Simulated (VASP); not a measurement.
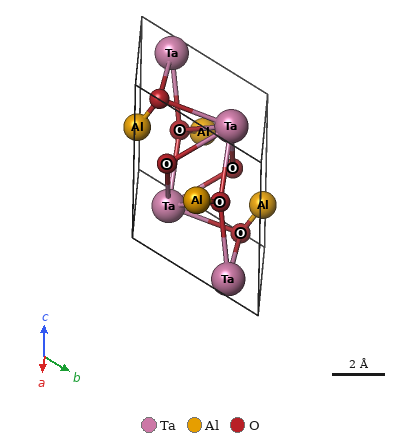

The starting structure (ball-and-stick view of the cell of the calculation, seen at an oblique angle). An atom can appear more than once, as a periodic image.

**TaAlO$_{3}$: geometry relaxation (part 1 of 5)**

- system: TaAlO$_{3}$ (10 atoms in the cell)
- method: Kohn-Sham DFT of a periodic cell, PBE, VASP PAW PBE potentials, recommended, no spin polarisation (VASP 6.6.1)

The structure was made by a generator; it need not be a known phase.

## OSZICAR
```
N       E                     dE             d eps       ncg     rms          rms(c)
DAV:   1     0.528448178809E+03    0.52845E+03   -0.34268E+04   456   0.161E+03
DAV:   2    -0.476440955490E+02   -0.57609E+03   -0.55933E+03   594   0.403E+02
DAV:   3    -0.903812884818E+02   -0.42737E+02   -0.42048E+02   548   0.110E+02
DAV:   4    -0.915963303238E+02   -0.12150E+01   -0.11838E+01   608   0.165E+01
DAV:   5    -0.916361787260E+02   -0.39848E-01   -0.38531E-01   566   0.217E+00    0.274E+01
RMM:   6    -0.617129117803E+02    0.29923E+02   -0.12231E+02   532   0.452E+01    0.119E+01
RMM:   7    -0.615722369055E+02    0.14067E+00   -0.17863E+01   548   0.142E+01    0.546E+00
RMM:   8    -0.620057989775E+02   -0.43356E+00   -0.73036E+00   638   0.676E+00    0.338E+00
RMM:   9    -0.620617598750E+02   -0.55961E-01   -0.15108E+00   606   0.448E+00    0.108E+00
RMM:  10    -0.621603762409E+02   -0.98616E-01   -0.11220E+00   649   0.268E+00    0.126E+00
RMM:  11    -0.621401178488E+02    0.20258E-01   -0.28524E-01   572   0.158E+00    0.261E-01
RMM:  12    -0.621763811565E+02   -0.36263E-01   -0.32127E-01   618   0.917E-01    0.430E-01
RMM:  13    -0.621859208007E+02   -0.95396E-02   -0.11406E-01   581   0.560E-01    0.169E-01
RMM:  14    -0.621979545412E+02   -0.12034E-01   -0.11533E-01   650   0.406E-01    0.183E-01
RMM:  15    -0.622049581103E+02   -0.70036E-02   -0.67087E-02   589   0.343E-01    0.893E-02
RMM:  16    -0.622114672281E+02   -0.65091E-02   -0.64864E-02   501   0.206E-01    0.651E-02
RMM:  17    -0.622176925172E+02   -0.62253E-02   -0.56261E-02   416   0.126E-01    0.109E-01
RMM:  18    -0.622220428675E+02   -0.43504E-02   -0.38287E-02   313   0.104E-01    0.129E-01
RMM:  19    -0.622263018268E+02   -0.42590E-02   -0.38996E-02   291   0.782E-02    0.161E-01
RMM:  20    -0.622289506997E+02   -0.26489E-02   -0.24113E-02   226   0.645E-02    0.182E-01
RMM:  21    -0.622312949240E+02   -0.23442E-02   -0.21969E-02   309   0.684E-02    0.162E-01
RMM:  22    -0.622327460333E+02   -0.14511E-02   -0.13902E-02   284   0.547E-02    0.160E-01
RMM:  23    -0.622340029897E+02   -0.12570E-02   -0.12156E-02   183   0.427E-02    0.169E-01
RMM:  24    -0.622349306146E+02   -0.92762E-03   -0.89682E-03   207   0.400E-02    0.167E-01
RMM:  25    -0.622355930372E+02   -0.66242E-03   -0.64060E-03   241   0.362E-02    0.166E-01
RMM:  26    -0.622360230489E+02   -0.43001E-03   -0.42787E-03   169   0.295E-02    0.167E-01
RMM:  27    -0.622363865550E+02   -0.36351E-03   -0.35231E-03   151   0.265E-02    0.171E-01
RMM:  28    -0.622366682223E+02   -0.28167E-03   -0.27307E-03   162   0.250E-02    0.170E-01
RMM:  29    -0.622368692661E+02   -0.20104E-03   -0.20854E-03   250   0.271E-02    0.163E-01
RMM:  30    -0.622370459029E+02   -0.17664E-03   -0.18359E-03   174   0.226E-02    0.161E-01
RMM:  31    -0.622371630270E+02   -0.11712E-03   -0.13327E-03   193   0.227E-02    0.159E-01
RMM:  32    -0.622372908915E+02   -0.12786E-03   -0.13538E-03   174   0.210E-02    0.156E-01
RMM:  33    -0.622374227661E+02   -0.13187E-03   -0.13247E-03   135   0.187E-02    0.157E-01
RMM:  34    -0.622375568771E+02   -0.13411E-03   -0.13309E-03   139   0.182E-02    0.155E-01
RMM:  35    -0.622376263325E+02   -0.69455E-04   -0.61861E-04   126   0.168E-02
   1 F= -.62237626E+02 E0= -.62156389E+02  d E =-.622376E+02
       N       E                     dE             d eps       ncg     rms          rms(c)
DAV:   1    -0.300797068066E+02    0.32158E+02   -0.50731E+03   456   0.394E+02    0.436E+01
RMM:   2    -0.676109447566E+02   -0.37531E+02   -0.92798E+02   651   0.131E+02    0.180E+01
RMM:   3    -0.726786888082E+02   -0.50677E+01   -0.15316E+02   562   0.562E+01    0.208E+01
RMM:   4    -0.676960083010E+02    0.49827E+01   -0.25205E+01   583   0.206E+01    0.169E+01
RMM:   5    -0.643928391608E+02    0.33032E+01   -0.74035E+01   628   0.290E+01    0.953E+00
RMM:   6    -0.644228090941E+02   -0.29970E-01   -0.24151E+01   514   0.146E+01    0.256E+00
RMM:   7    -0.652777148004E+02   -0.85491E+00   -0.84634E+00   590   0.797E+00    0.310E+00
RMM:   8    -0.652506859457E+02    0.27029E-01   -0.10654E+00   558   0.499E+00    0.251E+00
RMM:   9    -0.653097137461E+02   -0.59028E-01   -0.13598E+00   603   0.279E+00    0.156E+00
RMM:  10    -0.653998279343E+02   -0.90114E-01   -0.10150E+00   575   0.224E+00    0.148E+00
RMM:  11    -0.654160067025E+02   -0.16179E-01   -0.61925E-01   599   0.205E+00    0.759E-01
RMM:  12    -0.654341359979E+02   -0.18129E-01   -0.28916E-01   594   0.155E+00    0.390E-01
RMM:  13    -0.654552649889E+02   -0.21129E-01   -0.18363E-01   540   0.136E+00    0.552E-01
RMM:  14    -0.654675832286E+02   -0.12318E-01   -0.18222E-01   570   0.128E+00    0.169E-01
RMM:  15    -0.654874772562E+02   -0.19894E-01   -0.17837E-01   588   0.977E-01    0.272E-01
RMM:  16    -0.655043579068E+02   -0.16881E-01   -0.15407E-01   549   0.871E-01    0.317E-01
RMM:  17    -0.655233259321E+02   -0.18968E-01   -0.16729E-01   424   0.794E-01    0.447E-01
RMM:  18    -0.655419347367E+02   -0.18609E-01   -0.16471E-01   381   0.736E-01    0.562E-01
RMM:  19    -0.655563033043E+02   -0.14369E-01   -0.15178E-01   589   0.788E-01    0.542E-01
RMM:  20    -0.655729593597E+02   -0.16656E-01   -0.15758E-01   483   0.723E-01    0.581E-01
RMM:  21    -0.655918885923E+02   -0.18929E-01   -0.17041E-01   392   0.664E-01    0.667E-01
RMM:  22    -0.656112334746E+02   -0.19345E-01   -0.17248E-01   349   0.636E-01    0.758E-01
RMM:  23    -0.656318340677E+02   -0.20601E-01   -0.18415E-01   322   0.618E-01    0.842E-01
RMM:  24    -0.656522695877E+02   -0.20436E-01   -0.18311E-01   319   0.607E-01    0.915E-01
RMM:  25    -0.656738629969E+02   -0.21593E-01   -0.19511E-01   285   0.593E-01    0.976E-01
RMM:  26    -0.656956457146E+02   -0.21783E-01   -0.19678E-01   282   0.590E-01    0.103E+00
RMM:  27    -0.657202243150E+02   -0.24579E-01   -0.22426E-01   259   0.580E-01    0.107E+00
RMM:  28    -0.657483109498E+02   -0.28087E-01   -0.25740E-01   276   0.585E-01    0.109E+00
RMM:  29    -0.657861722749E+02   -0.37861E-01   -0.35076E-01   257   0.586E-01    0.111E+00
RMM:  30    -0.658460269324E+02   -0.59855E-01   -0.55616E-01   242   0.611E-01    0.110E+00
RMM:  31    -0.659732162882E+02   -0.12719E+00   -0.11670E+00   261   0.647E-01    0.108E+00
RMM:  32    -0.664055822660E+02   -0.43237E+00   -0.33494E+00   291   0.769E-01    0.134E+00
RMM:  33    -0.672708790758E+02   -0.86530E+00   -0.64317E+00   327   0.102E+00    0.158E+00
RMM:  34    -0.676169223849E+02   -0.34604E+00   -0.38213E+00   342   0.961E-01    0.162E+00
RMM:  35    -0.677281776959E+02   -0.11126E+00   -0.12443E+00   346   0.640E-01    0.164E+00
RMM:  36    -0.677822424677E+02   -0.54065E-01   -0.47871E-01   299   0.548E-01    0.167E+00
RMM:  37    -0.678215496558E+02   -0.39307E-01   -0.35048E-01   233   0.532E-01    0.171E+00
RMM:  38    -0.678672113513E+02   -0.45662E-01   -0.41813E-01   226   0.541E-01    0.176E+00
RMM:  39    -0.679366710511E+02   -0.69460E-01   -0.64940E-01   303   0.581E-01    0.182E+00
RMM:  40    -0.680768033775E+02   -0.14013E+00   -0.12933E+00   314   0.642E-01    0.196E+00
RMM:  41    -0.684630023273E+02   -0.38620E+00   -0.34935E+00   259   0.753E-01    0.231E+00
RMM:  42    -0.693022096647E+02   -0.83921E+00   -0.66524E+00   297   0.937E-01    0.302E+00
RMM:  43    -0.697862757750E+02   -0.48407E+00   -0.29636E+00   337   0.875E-01    0.331E+00
RMM:  44    -0.698470468514E+02   -0.60771E-01   -0.41799E-01   381   0.370E-01    0.334E+00
RMM:  45    -0.698539845583E+02   -0.69377E-02   -0.76008E-02   298   0.190E-01    0.335E+00
RMM:  46    -0.698562817730E+02   -0.22972E-02   -0.27871E-02   250   0.123E-01    0.336E+00
RMM:  47    -0.698638646881E+02   -0.75829E-02   -0.19437E-02   345   0.128E-01    0.338E+00
RMM:  48    -0.698643381180E+02   -0.47343E-03   -0.17638E-02   275   0.919E-02    0.339E+00
RMM:  49    -0.698643509565E+02   -0.12839E-04   -0.13320E-02   226   0.803E-02    0.339E+00
RMM:  50    -0.698589985193E+02    0.53524E-02   -0.14513E-02   371   0.114E-01    0.338E+00
RMM:  51    -0.698568852668E+02    0.21133E-02   -0.10783E-02   294   0.921E-02    0.337E+00
RMM:  52    -0.698576554521E+02   -0.77019E-03   -0.11847E-02   435   0.122E-01    0.339E+00
RMM:  53    -0.698634382656E+02   -0.57828E-02   -0.10768E-02   376   0.122E-01    0.341E+00
RMM:  54    -0.698648198336E+02   -0.13816E-02   -0.15375E-02   593   0.202E-01    0.341E+00
RMM:  55    -0.698609529218E+02    0.38669E-02   -0.12853E-02   516   0.149E-01    0.341E+00
RMM:  56    -0.698654697374E+02   -0.45168E-02   -0.17223E-02   612   0.235E-01    0.344E+00
RMM:  57    -0.698986444198E+02   -0.33175E-01   -0.16441E-02   607   0.252E-01    0.355E+00
RMM:  58    -0.699322658353E+02   -0.33621E-01   -0.26031E-02   653   0.341E-01    0.370E+00
RMM:  59    -0.699374193283E+02   -0.51535E-02   -0.16855E-02   533   0.164E-01    0.374E+00
RMM:  60    -0.699390644785E+02   -0.16452E-02   -0.15873E-02   338   0.933E-02
   2 F= -.69939064E+02 E0= -.69878200E+02  d E =-.770144E+01
       N       E                     dE             d eps       ncg     rms          rms(c)
DAV:   1    -0.717947533014E+02   -0.18573E+01   -0.20953E+01   538   0.199E+01    0.475E+00
RMM:   2    -0.711506343537E+02    0.64412E+00   -0.86483E+00   553   0.967E+00    0.309E+00
RMM:   3    -0.710838676937E+02    0.66767E-01   -0.12764E+00   497   0.380E+00    0.127E+00
RMM:   4    -0.711012812741E+02   -0.17414E-01   -0.60336E-01   512   0.295E+00    0.711E-01
RMM:   5    -0.711051054951E+02   -0.38242E-02   -0.17596E-01   556   0.116E+00    0.333E-01
RMM:   6    -0.711118000457E+02   -0.66946E-02   -0.80757E-02   563   0.828E-01    0.381E-01
RMM:   7    -0.711109442664E+02    0.85578E-03   -0.26632E-02   507   0.496E-01    0.862E-02
RMM:   8    -0.711120029834E+02   -0.10587E-02   -0.11883E-02   565   0.252E-01    0.584E-02
RMM:   9    -0.711125661182E+02   -0.56313E-03   -0.66169E-03   460   0.140E-01    0.323E-02
RMM:  10    -0.711128443680E+02   -0.27825E-03   -0.29770E-03   360   0.693E-02    0.285E-02
RMM:  11    -0.711130153767E+02   -0.17101E-03   -0.19857E-03   294   0.538E-02    0.862E-03
RMM:  12    -0.711131371651E+02   -0.12179E-03   -0.12561E-03   219   0.350E-02    0.405E-03
RMM:  13    -0.711132250207E+02   -0.87856E-04   -0.88856E-04   256   0.291E-02
   3 F= -.71113225E+02 E0= -.71044127E+02  d E =-.887560E+01
       N       E                     dE             d eps       ncg     rms          rms(c)
DAV:   1    -0.154045816874E+03   -0.82933E+02   -0.36009E+03   456   0.422E+02    0.739E+01
RMM:   2    -0.800179194590E+02    0.74028E+02   -0.25980E+02   458   0.978E+01    0.261E+01
RMM:   3    -0.711999775971E+02    0.88179E+01   -0.82295E+01   458   0.552E+01    0.865E+00
RMM:   4    -0.707793473774E+02    0.42063E+00   -0.13948E+01   460   0.231E+01    0.529E+00
RMM:   5    -0.705554362730E+02    0.22391E+00   -0.18084E+00   503   0.817E+00    0.398E+00
RMM:   6    -0.704703384784E+02    0.85098E-01   -0.84719E-01   512   0.497E+00    0.197E+00
RMM:   7    -0.704905041892E+02   -0.20166E-01   -0.15309E-01   536   0.201E+00    0.655E-01
RMM:   8    -0.704927054972E+02   -0.22013E-02   -0.49760E-02   544   0.113E+00    0.214E-01
RMM:   9    -0.704944226644E+02   -0.17172E-02   -0.13818E-02   499   0.540E-01    0.243E-01
RMM:  10    -0.704940611776E+02    0.36149E-03   -0.56254E-03   524   0.352E-01    0.409E-02
RMM:  11    -0.704943521514E+02   -0.29097E-03   -0.34543E-03   504   0.217E-01    0.532E-02
RMM:  12    -0.704943639155E+02   -0.11764E-04   -0.64140E-04   297   0.920E-02
   4 F= -.70494364E+02 E0= -.70468883E+02  d E =0.618861E+00
       N       E                     dE             d eps       ncg     rms          rms(c)
DAV:   1    -0.941672219318E+02   -0.23673E+02   -0.80717E+02   462   0.196E+02    0.299E+01
RMM:   2    -0.781607353914E+02    0.16006E+02   -0.45848E+01   456   0.390E+01    0.109E+01
RMM:   3    -0.758246938854E+02    0.23360E+01   -0.12600E+01   456   0.193E+01    0.269E+00
RMM:   4    -0.758698003844E+02   -0.45106E-01   -0.18963E+00   483   0.733E+00    0.117E+00
RMM:   5    -0.758781319283E+02   -0.83315E-02   -0.36312E-01   518   0.303E+00    0.613E-01
RMM:   6    -0.758863987089E+02   -0.82668E-02   -0.10952E-01   540   0.140E+00    0.312E-01
RMM:   7    -0.758889426156E+02   -0.25439E-02   -0.34563E-02   535   0.760E-01    0.205E-01
RMM:   8    -0.758903364976E+02   -0.13939E-02   -0.14020E-02   495   0.489E-01    0.156E-01
RMM:   9    -0.758902196575E+02    0.11684E-03   -0.73668E-03   481   0.348E-01    0.241E-02
RMM:  10    -0.758905231999E+02   -0.30354E-03   -0.32016E-03   438   0.136E-01    0.293E-02
RMM:  11    -0.758906399041E+02   -0.11670E-03   -0.14393E-03   299   0.655E-02    0.163E-02
RMM:  12    -0.758907056675E+02   -0.65763E-04   -0.70088E-04   227   0.372E-02
   5 F= -.75890706E+02 E0= -.75839640E+02  d E =-.477748E+01
       N       E                     dE             d eps       ncg     rms          rms(c)
DAV:   1    -0.759252113553E+02   -0.34571E-01   -0.98930E-01   522   0.679E+00    0.111E+00
RMM:   2    -0.759037819300E+02    0.21429E-01   -0.75447E-02   456   0.149E+00    0.338E-01
RMM:   3    -0.759014961267E+02    0.22858E-02   -0.13755E-02   458   0.653E-01    0.948E-02
RMM:   4    -0.759014334946E+02    0.62632E-04   -0.21771E-03   483   0.240E-01    0.365E-02
RMM:   5    -0.759014669816E+02   -0.33487E-04   -0.42255E-04   311   0.957E-02
   6 F= -.75901467E+02 E0= -.75851128E+02  d E =-.478824E+01
       N       E                     dE             d eps       ncg     rms          rms(c)
DAV:   1    -0.805229697964E+02   -0.46215E+01   -0.21611E+02   456   0.954E+01    0.131E+01
RMM:   2    -0.777857187628E+02    0.27373E+01   -0.80917E+00   461   0.158E+01    0.538E+00
RMM:   3    -0.773087392163E+02    0.47698E+00   -0.13583E+00   472   0.662E+00    0.208E+00
RMM:   4    -0.772667266166E+02    0.42013E-01   -0.36426E-01   502   0.296E+00    0.831E-01
RMM:   5    -0.772682673201E+02   -0.15407E-02   -0.89183E-02   550   0.134E+00    0.293E-01
RMM:   6    -0.772704440481E+02   -0.21767E-02   -0.25759E-02   538   0.611E-01    0.165E-01
RMM:   7    -0.772711481858E+02   -0.70414E-03   -0.72979E-03   532   0.275E-01    0.436E-02
RMM:   8    -0.772714339849E+02   -0.28580E-03   -0.31552E-03   381   0.140E-01    0.251E-02
RMM:   9    -0.772715665375E+02   -0.13255E-03   -0.14606E-03   306   0.752E-02    0.965E-03
RMM:  10    -0.772716344444E+02   -0.67907E-04   -0.70721E-04   272   0.407E-02
   7 F= -.77271634E+02 E0= -.77218649E+02  d E =-.137017E+01
       N       E                     dE             d eps       ncg     rms          rms(c)
DAV:   1    -0.800547421751E+02   -0.27832E+01   -0.16051E+02   456   0.824E+01    0.113E+01
RMM:   2    -0.780938389473E+02    0.19609E+01   -0.54966E+00   462   0.135E+01    0.475E+00
RMM:   3    -0.777206350093E+02    0.37320E+00   -0.11717E+00   469   0.621E+00    0.161E+00
RMM:   4    -0.776975112577E+02    0.23124E-01   -0.27068E-01   506   0.252E+00    0.555E-01
RMM:   5    -0.777009443851E+02   -0.34331E-02   -0.78321E-02   559   0.121E+00    0.313E-01
RMM:   6    -0.777012274966E+02   -0.28311E-03   -0.25117E-02   511   0.653E-01    0.137E-01
RMM:   7    -0.777022482699E+02   -0.10208E-02   -0.10620E-02   539   0.282E-01    0.728E-02
RMM:   8    -0.777026217431E+02   -0.37347E-03   -0.41768E-03   359   0.133E-01    0.228E-02
RMM:   9    -0.777028233553E+02   -0.20161E-03   -0.21532E-03   301   0.657E-02    0.124E-02
RMM:  10    -0.777029421825E+02   -0.11883E-03   -0.12202E-03   272   0.403E-02    0.702E-03
RMM:  11    -0.777030162103E+02   -0.74028E-04   -0.76270E-04   218   0.268E-02
   8 F= -.77703016E+02 E0= -.77645994E+02  d E =-.180155E+01
       N       E                     dE             d eps       ncg     rms          rms(c)
DAV:   1    -0.792245024753E+02   -0.15216E+01   -0.75820E+01   480   0.581E+01    0.868E+00
RMM:   2    -0.779261563261E+02    0.12983E+01   -0.35554E+00   458   0.111E+01    0.315E+00
RMM:   3    -0.777574409730E+02    0.16872E+00   -0.10746E+00   458   0.578E+00    0.827E-01
RMM:   4    -0.777532352205E+02    0.42058E-02   -0.11438E-01   508   0.181E+00    0.372E-01
RMM:   5    -0.777541974283E+02   -0.96221E-03   -0.28545E-02   522   0.794E-01    0.188E-01
RMM:   6    -0.777548442729E+02   -0.64684E-03   -0.90930E-03   552   0.362E-01    0.905E-02
RMM:   7    -0.777550073914E+02   -0.16312E-03   -0.34565E-03   473   0.199E-01    0.461E-02
RMM:   8    -0.777551100680E+02   -0.10268E-03   -0.11544E-03   313   0.857E-02    0.157E-02
RMM:   9    -0.777552055931E+02   -0.95525E-04   -0.10228E-03   286   0.434E-02    0.725E-03
RMM:  10    -0.777552386153E+02   -0.33022E-04   -0.35451E-04   221   0.231E-02
   9 F= -.77755239E+02 E0= -.77695998E+02  d E =-.522224E-01
       N       E                     dE             d eps       ncg     rms          rms(c)
DAV:   1    -0.781214559568E+02   -0.36625E+00   -0.14550E+01   468   0.254E+01    0.385E+00
RMM:   2    -0.778811994016E+02    0.24026E+00   -0.75427E-01   458   0.497E+00    0.139E+00
RMM:   3    -0.778495807105E+02    0.31619E-01   -0.19881E-01   460   0.248E+00    0.385E-01
RMM:   4    -0.778482421455E+02    0.13386E-02   -0.22572E-02   502   0.799E-01    0.151E-01
RMM:   5    -0.778485110199E+02   -0.26887E-03   -0.53853E-03   528   0.337E-01    0.863E-02
RMM:   6    -0.778486016320E+02   -0.90612E-04   -0.14530E-03   427   0.162E-01    0.279E-02
RMM:   7    -0.778486409767E+02   -0.39345E-04   -0.44470E-04   302   0.735E-02
  10 F= -.77848641E+02 E0= -.77793759E+02  d E =-.145625E+00
       N       E                     dE             d eps       ncg     rms          rms(c)
DAV:   1    -0.778689995832E+02   -0.20398E-01   -0.11112E+00   492   0.677E+00    0.873E-01
RMM:   2    -0.778566091366E+02    0.12390E-01   -0.18456E-02   462   0.823E-01    0.425E-01
RMM:   3    -0.778534039986E+02    0.32051E-02   -0.84777E-03   471   0.499E-01    0.106E-01
RMM:   4    -0.778533222304E+02    0.81768E-04   -0.15060E-03   479   0.181E-01    0.393E-02
RMM:   5    -0.778533217707E+02    0.45962E-06   -0.25263E-04   294   0.678E-02
  11 F= -.77853322E+02 E0= -.77799300E+02  d E =-.468079E-02
```

Timing: the PBE cell relaxation behind this (10 atoms in its input) took 11 min of wall time on one MPI rank of Intel Xeon Platinum 8175M (Skylake/Cascade Lake). The command was `mpirun -np 1 vasp_std > vasp.out`. The host was shared, so the time is rough.

Checking the settings:

There is a warning in the output of the VASP run above:

```
Your highest band is occupied at some k-points! Unless you are
performing a calculation for an insulator or semiconductor, without
unoccupied bands, you have included TOO FEW BANDS!! Please increase
the parameter NBANDS in file INCAR to ensure that the highest band
is unoccupied at all k-points. It is always recommended to include
a few unoccupied bands to accelerate the convergence of
molecular-dynamics runs (even for insulators or semiconductors),
since the presence of unoccupied bands improves wavefunction
prediction and helps to suppress 'band-crossings'.
```

With 38 bands the highest one wasn't always empty. A run without an empty band can't tell whether further states should be occupied, and if they should, its results are off.

So the calculation was run again with this line in the INCAR, all else as before:

```
NBANDS = 54
```

The warning no longer appears.

|  | first run | second run |
| --- | --- | --- |
| energy per atom, σ → 0 (eV) | -7.7799 | -7.7831 |

With the change the energy per atom falls by 0.0032 eV. As far as this setting goes, the second run's values are the better ones. But the second run ends far from its input cell, whose plane waves it kept, so it should be relaxed again from there. The other settings and the input cell are as before, and weren't tested.

Both runs used VASP 6.6.1, the later one in a build with local bug fixes that don't change this comparison. The second took 158 s on one core of an Intel Xeon 6975P-C, on a shared host.
